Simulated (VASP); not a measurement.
# InGaAs$_{2}$: potential calculation (part 2 of 2)

InGaAs$_{2}$ (interface cell, 16 atoms in the cell); Kohn-Sham DFT of a periodic cell, LDA, VASP PAW LDA potentials, recommended, no spin polarisation (VASP 6.6.1); cutoff 220 eV, 3×2×1 k-mesh, Gaussian smearing of 0.05 eV. 

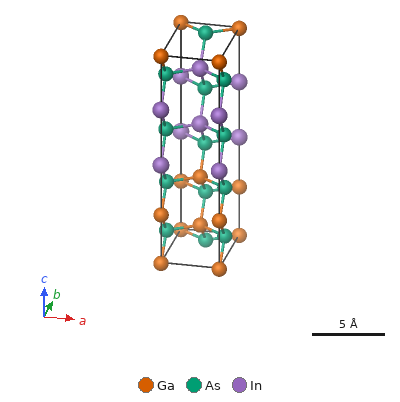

**Figure 1.** The input geometry (ball-and-stick view of the cell of the calculation, seen at an oblique angle). An atom can appear more than once, as a periodic image.

**Parts of OUTCAR, continued**
```
 k-point     2 :       0.3333    0.0000    0.0000
  band No.  band energies     occupation
      1     -10.9533      2.00000
      2     -10.9468      2.00000
      3     -10.9316      2.00000
      4     -10.9250      2.00000
      5     -10.9046      2.00000
      6     -10.8937      2.00000
      7     -10.8682      2.00000
      8     -10.8641      2.00000
      9     -10.8540      2.00000
     10     -10.8526      2.00000
     11     -10.8455      2.00000
     12     -10.8453      2.00000
     13     -10.8320      2.00000
     14     -10.8288      2.00000
     15     -10.8276      2.00000
     16     -10.8243      2.00000
     17     -10.8146      2.00000
     18     -10.8136      2.00000
     19     -10.8076      2.00000
     20     -10.8067      2.00000
     21     -10.3441      2.00000
     22     -10.3241      2.00000
     23     -10.2606      2.00000
     24     -10.2321      2.00000
     25     -10.1390      2.00000
     26     -10.1253      2.00000
     27     -10.0975      2.00000
     28     -10.0907      2.00000
     29     -10.0822      2.00000
     30     -10.0795      2.00000
     31     -10.0734      2.00000
     32     -10.0661      2.00000
     33     -10.0339      2.00000
     34     -10.0303      2.00000
     35     -10.0197      2.00000
     36     -10.0124      2.00000
     37     -10.0050      2.00000
     38      -9.9924      2.00000
     39      -9.9843      2.00000
     40      -9.9828      2.00000
     41      -7.4675      2.00000
     42      -6.9602      2.00000
     43      -6.8481      2.00000
     44      -6.1860      2.00000
     45      -5.9752      2.00000
     46      -5.9616      2.00000
     47      -5.8274      2.00000
     48      -5.7021      2.00000
     49      -2.3069      2.00000
     50      -2.1647      2.00000
     51      -1.7745      2.00000
     52      -1.5726      2.00000
     53      -1.5315      2.00000
     54      -0.4166      2.00000
     55      -0.2665      2.00000
     56       0.2750      2.00000
     57       0.3466      2.00000
     58       0.8241      2.00000
     59       0.9535      2.00000
     60       1.3065      2.00000
     61       1.3183      2.00000
     62       1.5376      2.00000
     63       1.5638      2.00000
     64       1.7456      2.00000
     65       1.7781      2.00000
     66       1.9739      2.00000
     67       2.2400      2.00000
     68       2.4161      2.00000
     69       2.4734      2.00000
     70       2.4889      2.00000
     71       2.9084      2.00000
     72       4.1431      2.00000
     73       6.0474      0.00000
     74       6.0795      0.00000
     75       6.1996      0.00000
     76       6.2013      0.00000
     77       6.5665      0.00000
     78       6.6093      0.00000
     79       6.8610      0.00000
     80       6.9447      0.00000
     81       7.2015      0.00000
     82       7.3543      0.00000
     83       8.1070      0.00000
     84       8.1588      0.00000

 k-point     3 :       0.0000    0.5000    0.0000
  band No.  band energies     occupation
      1     -10.9409      2.00000
      2     -10.9408      2.00000
      3     -10.9200      2.00000
      4     -10.9197      2.00000
      5     -10.8878      2.00000
      6     -10.8877      2.00000
      7     -10.8616      2.00000
      8     -10.8614      2.00000
      9     -10.8542      2.00000
     10     -10.8541      2.00000
     11     -10.8444      2.00000
     12     -10.8440      2.00000
     13     -10.8316      2.00000
     14     -10.8315      2.00000
     15     -10.8142      2.00000
     16     -10.8138      2.00000
     17     -10.8120      2.00000
     18     -10.8119      2.00000
     19     -10.8030      2.00000
     20     -10.8025      2.00000
     21     -10.2893      2.00000
     22     -10.2884      2.00000
     23     -10.2338      2.00000
     24     -10.2331      2.00000
     25     -10.1400      2.00000
     26     -10.1393      2.00000
     27     -10.1124      2.00000
     28     -10.1120      2.00000
     29     -10.1026      2.00000
     30     -10.1023      2.00000
     31     -10.0953      2.00000
     32     -10.0944      2.00000
     33     -10.0206      2.00000
     34     -10.0202      2.00000
     35     -10.0095      2.00000
     36     -10.0090      2.00000
     37      -9.9963      2.00000
     38      -9.9954      2.00000
     39      -9.9806      2.00000
     40      -9.9804      2.00000
     41      -7.3522      2.00000
     42      -7.3513      2.00000
     43      -6.9005      2.00000
     44      -6.8992      2.00000
     45      -6.7896      2.00000
     46      -6.7876      2.00000
     47      -6.3300      2.00000
     48      -6.3294      2.00000
     49      -1.9804      2.00000
     50      -1.9792      2.00000
     51      -0.8097      2.00000
     52      -0.8078      2.00000
     53      -0.7497      2.00000
     54      -0.7479      2.00000
     55       0.1932      2.00000
     56       0.1948      2.00000
     57       2.3123      2.00000
     58       2.3140      2.00000
     59       2.4196      2.00000
     60       2.4205      2.00000
     61       2.5103      2.00000
     62       2.5114      2.00000
     63       2.6796      2.00000
     64       2.6814      2.00000
     65       2.9767      2.00000
     66       2.9784      2.00000
     67       3.0920      2.00000
     68       3.0929      2.00000
     69       3.1873      2.00000
     70       3.1900      2.00000
     71       3.2433      2.00000
     72       3.2435      2.00000
     73       4.8618      0.00000
     74       4.8626      0.00000
     75       5.9164      0.00000
     76       5.9188      0.00000
     77       6.2197      0.00000
     78       6.2214      0.00000
     79       6.5538      0.00000
     80       6.5544      0.00000
     81       7.2235      0.00000
     82       7.2240      0.00000
     83       8.2147      0.00000
     84       8.2168      0.00000

 k-point     4 :       0.3333    0.5000    0.0000
  band No.  band energies     occupation
      1     -10.9544      2.00000
      2     -10.9543      2.00000
      3     -10.9296      2.00000
      4     -10.9294      2.00000
      5     -10.9023      2.00000
      6     -10.9021      2.00000
      7     -10.8670      2.00000
      8     -10.8669      2.00000
      9     -10.8607      2.00000
     10     -10.8605      2.00000
     11     -10.8529      2.00000
     12     -10.8527      2.00000
     13     -10.8327      2.00000
     14     -10.8327      2.00000
     15     -10.8227      2.00000
     16     -10.8225      2.00000
     17     -10.8151      2.00000
     18     -10.8147      2.00000
     19     -10.8088      2.00000
     20     -10.8085      2.00000
     21     -10.3180      2.00000
     22     -10.3171      2.00000
     23     -10.2527      2.00000
     24     -10.2520      2.00000
     25     -10.1369      2.00000
     26     -10.1361      2.00000
     27     -10.1044      2.00000
     28     -10.1044      2.00000
     29     -10.1017      2.00000
     30     -10.1013      2.00000
     31     -10.0840      2.00000
     32     -10.0838      2.00000
     33     -10.0147      2.00000
     34     -10.0139      2.00000
     35     -10.0055      2.00000
     36     -10.0046      2.00000
     37     -10.0018      2.00000
     38     -10.0016      2.00000
     39      -9.9945      2.00000
     40      -9.9943      2.00000
     41      -6.8739      2.00000
     42      -6.8731      2.00000
     43      -6.4229      2.00000
     44      -6.4218      2.00000
     45      -6.2920      2.00000
     46      -6.2902      2.00000
     47      -5.8762      2.00000
     48      -5.8755      2.00000
     49      -1.9534      2.00000
     50      -1.9527      2.00000
     51      -1.8500      2.00000
     52      -1.8474      2.00000
     53      -1.3532      2.00000
     54      -1.3517      2.00000
     55      -1.1709      2.00000
     56      -1.1699      2.00000
     57       0.8326      2.00000
     58       0.8332      2.00000
     59       1.1274      2.00000
     60       1.1281      2.00000
     61       1.1667      2.00000
     62       1.1668      2.00000
     63       1.9027      2.00000
     64       1.9032      2.00000
     65       2.6808      2.00000
     66       2.6827      2.00000
     67       2.8640      2.00000
     68       2.8649      2.00000
     69       2.9569      2.00000
     70       2.9576      2.00000
     71       3.4816      2.00000
     72       3.4839      2.00000
     73       6.0011      0.00000
     74       6.0016      0.00000
     75       6.7146      0.00000
     76       6.7179      0.00000
     77       6.7912      0.00000
     78       6.7928      0.00000
     79       7.5148      0.00000
     80       7.5153      0.00000
     81       8.3547      0.00000
     82       8.3556      0.00000
     83       8.5139      0.00000
     84       8.5165      0.00000
 [bands above 84 left out]

------------------------ aborting loop because EDIFF is reached ----------------------------------------

  FORCE on cell =-STRESS in cart. coord.  units (eV):
  Direction    XX          YY          ZZ          XY          YZ          ZX
  --------------------------------------------------------------------------------------
  -------------------------------------------------------------------------------------
  Total      -18.4501569    -21.4138543     -9.7089414      0.0000000     -0.0126648      0.0000000
  in kB      -74.9160663    -86.9500318    -39.4227378      0.0000000     -0.0514247      0.0000000
  external PRESSURE =     -67.0962786 kB  Pullay stress =       0.0000000 kB

 VOLUME and BASIS-vectors are now :
 -----------------------------------------------------------------------------
  energy-cutoff  :      220.00
  volume of cell :      394.58
      direct lattice vectors                 reciprocal lattice vectors
     4.192190534  0.000000000  0.000000000     0.238538776  0.000000000  0.000000000
     0.000000000  5.928652710  0.000000000     0.000000000  0.168672386  0.000000000
     0.000000000  0.000000000 15.875911028     0.000000000  0.000000000  0.062988511

 POSITION                                       TOTAL-FORCE (eV/Angst)
 -----------------------------------------------------------------------------------
      0.00000      5.91778     15.80919         0.000000      0.011169     -0.001130
      2.09610      2.98290      1.78813         0.000000     -0.006181      0.009227
      0.00000      0.01613      3.63826         0.000000     -0.000118     -0.003988
      2.09610      2.95313      5.49731         0.000000      0.010208     -0.005271
      0.00000      1.60306      1.76677         0.000000     -0.003063     -0.006400
      2.09610      4.58692     15.81803         0.000000     -0.003012      0.000034
      0.00000      1.62174      5.48374         0.000000      0.001525      0.003652
      2.09610      4.56538      3.66242         0.000000      0.004361      0.001638
      0.00000      1.40987      9.61279         0.000000     -0.015003      0.002826
      2.09610      4.36519      7.46141         0.000000     -0.009135     -0.005295
      0.00000      1.39911     13.84428         0.000000     -0.006201     -0.003426
      2.09610      4.37299     11.69243         0.000000     -0.006000     -0.007769
      0.00000      5.88467      7.47965         0.000000      0.002859      0.003230
      2.09610      2.89870      9.58206         0.000000      0.006430     -0.003128
      0.00000      5.86212     11.72259         0.000000      0.008406      0.003810
      2.09610      2.91818     13.82338         0.000000      0.003755      0.011988
 -----------------------------------------------------------------------------------
    total drift:                               -0.000000     -0.000436      0.006977

  FREE ENERGIE OF THE ION-ELECTRON SYSTEM (eV)
  ---------------------------------------------------
  free  energy   TOTEN  =       -72.4895221844 eV

  energy  without entropy=      -72.4895220495  energy(sigma->0) =      -72.48952212
```

**CONTCAR**
```
InGaAs2
   1.00000000000000
     4.1921905344999999    0.0000000000000000    0.0000000000000000
     0.0000000000000000    5.9286527099999997    0.0000000000000000
     0.0000000000000000    0.0000000000000000   15.8759110279000009
  Ga              As              In
     4     8     4
Direct
     0.0000000000000000    0.9981664205301826    0.9957971741231262
     0.5000000000000000    0.5031332164365452    0.1126317113431838
     0.0000000000000000    0.0027200197392929    0.2291683681399377
     0.5000000000000000    0.4981113923514897    0.3462671104809942
     0.0000000000000000    0.2703915834675925    0.1112860615591273
     0.5000000000000000    0.7736861529653112    0.9963542940077375
     0.0000000000000000    0.2735422588724390    0.3454128507189935
     0.5000000000000000    0.7700530873232196    0.2306904316458045
     0.0000000000000000    0.2378065129771727    0.6054952501131652
     0.5000000000000000    0.7362868365748128    0.4699833853140234
     0.0000000000000000    0.2359904770898922    0.8720305139990643
     0.5000000000000000    0.7376033183326811    0.7364888487101524
     0.0000000000000000    0.9925820194129074    0.4711318097707746
     0.5000000000000000    0.4889313831641715    0.6035595039434725
     0.0000000000000000    0.9887785661983699    0.7383886158578079
     0.5000000000000000    0.4922167545639127    0.8707140116726109

  0.00000000E+00  0.00000000E+00  0.00000000E+00
  0.00000000E+00  0.00000000E+00  0.00000000E+00
  0.00000000E+00  0.00000000E+00  0.00000000E+00
  0.00000000E+00  0.00000000E+00  0.00000000E+00
  0.00000000E+00  0.00000000E+00  0.00000000E+00
  0.00000000E+00  0.00000000E+00  0.00000000E+00
  0.00000000E+00  0.00000000E+00  0.00000000E+00
  0.00000000E+00  0.00000000E+00  0.00000000E+00
  0.00000000E+00  0.00000000E+00  0.00000000E+00
  0.00000000E+00  0.00000000E+00  0.00000000E+00
  0.00000000E+00  0.00000000E+00  0.00000000E+00
  0.00000000E+00  0.00000000E+00  0.00000000E+00
  0.00000000E+00  0.00000000E+00  0.00000000E+00
  0.00000000E+00  0.00000000E+00  0.00000000E+00
  0.00000000E+00  0.00000000E+00  0.00000000E+00
  0.00000000E+00  0.00000000E+00  0.00000000E+00
```

This output came from the following input.

**INCAR**
```
PREC = Accurate
ENCUT = 220
EDIFF = 1E-6
ISMEAR = 0
SIGMA = 0.05
LREAL = F
LASPH = T
NELM = 80
ALGO = Normal
ISIF = 2
LWAVE = F
LCHARG = T
GGA = CA
LVHAR = T
KPAR = 2
```

**KPOINTS**
```
Automatic mesh
0
Gamma
  3 2 1
```

**POSCAR**
```
InGaAs2                                 
1.0
    4.1921905345      0.0000000000      0.0000000000
    0.0000000000      5.9286527100      0.0000000000
    0.0000000000      0.0000000000     15.8759110279
  Ga              As              In            
     4     8     4
Direct
     0.0000000000000000    0.9981664205301845    0.9957971741231261
     0.5000000000000000    0.5031332164365435    0.1126317113431825
     0.0000000000000000    0.0027200197392897    0.2291683681399396
     0.5000000000000000    0.4981113923514895    0.3462671104809928
     0.0000000000000000    0.2703915834675921    0.1112860615591297
     0.5000000000000000    0.7736861529653116    0.9963542940077392
     0.0000000000000000    0.2735422588724392    0.3454128507189925
     0.5000000000000000    0.7700530873232164    0.2306904316458021
     0.0000000000000000    0.2378065129771753    0.6054952501131665
     0.5000000000000000    0.7362868365748161    0.4699833853140221
     0.0000000000000000    0.2359904770898930    0.8720305139990668
     0.5000000000000000    0.7376033183326828    0.7364888487101524
     0.0000000000000000    0.9925820194129087    0.4711318097707746
     0.5000000000000000    0.4889313831641742    0.6035595039434748
     0.0000000000000000    0.9887785661983691    0.7383886158578065
     0.5000000000000000    0.4922167545639135    0.8707140116726082
```

Run as:
```bash
cat potpaw_LDA.64/Ga_d/POTCAR potpaw_LDA.64/As/POTCAR potpaw_LDA.64/In_d/POTCAR > POTCAR
mpirun -np 8 vasp_std > vasp.out
```

**Key numbers**

| quantity | value |
| --- | --- |
| outcome | converged |
| electrons treated | 144 |
| free energy | −72.4895 eV |
| gap on the k-point mesh | 0.34 eV |
| largest force (length of the vector) | 0.015 eV/Å |
| hardware | 8 threads of Intel Xeon (Sapphire Rapids), 176 GiB of memory available, shared host |
| wall time | 8.5 s (CPU time 62 s) |
| peak memory | 0.14 GiB |

Refining the calculation:

There is a fault in the input of the VASP run above. ENCUT = 220 eV lies below the default cutoff (ENMAX) of the Ga_d potential. An incomplete basis shows most in the stress, where it acts as a false pressure (Pulay stress), and so also in a relaxed cell. The usual choice for stresses is about 1.3 times the largest ENMAX.

The run was repeated with this line in the INCAR, all else as before:

```
ENCUT = 380
```

|  | first run | second run |
| --- | --- | --- |
| pressure (GPa) | -6.71 | 0.73 |
| gap on the k mesh (eV) | 0.34 | 0.34 |
| largest force on an atom (eV/Å) | 0.015 | 0.015 |

With the change the pressure rises by 7.44 GPa. As far as this setting goes, the second run's values are the better ones. The other settings and the input cell are as before, and weren't tested.

Both runs used VASP 6.6.1, the later one in a build with local bug fixes that don't change this comparison. The second took 59 s on one core of an Intel Xeon 6975P-C, on a shared host.
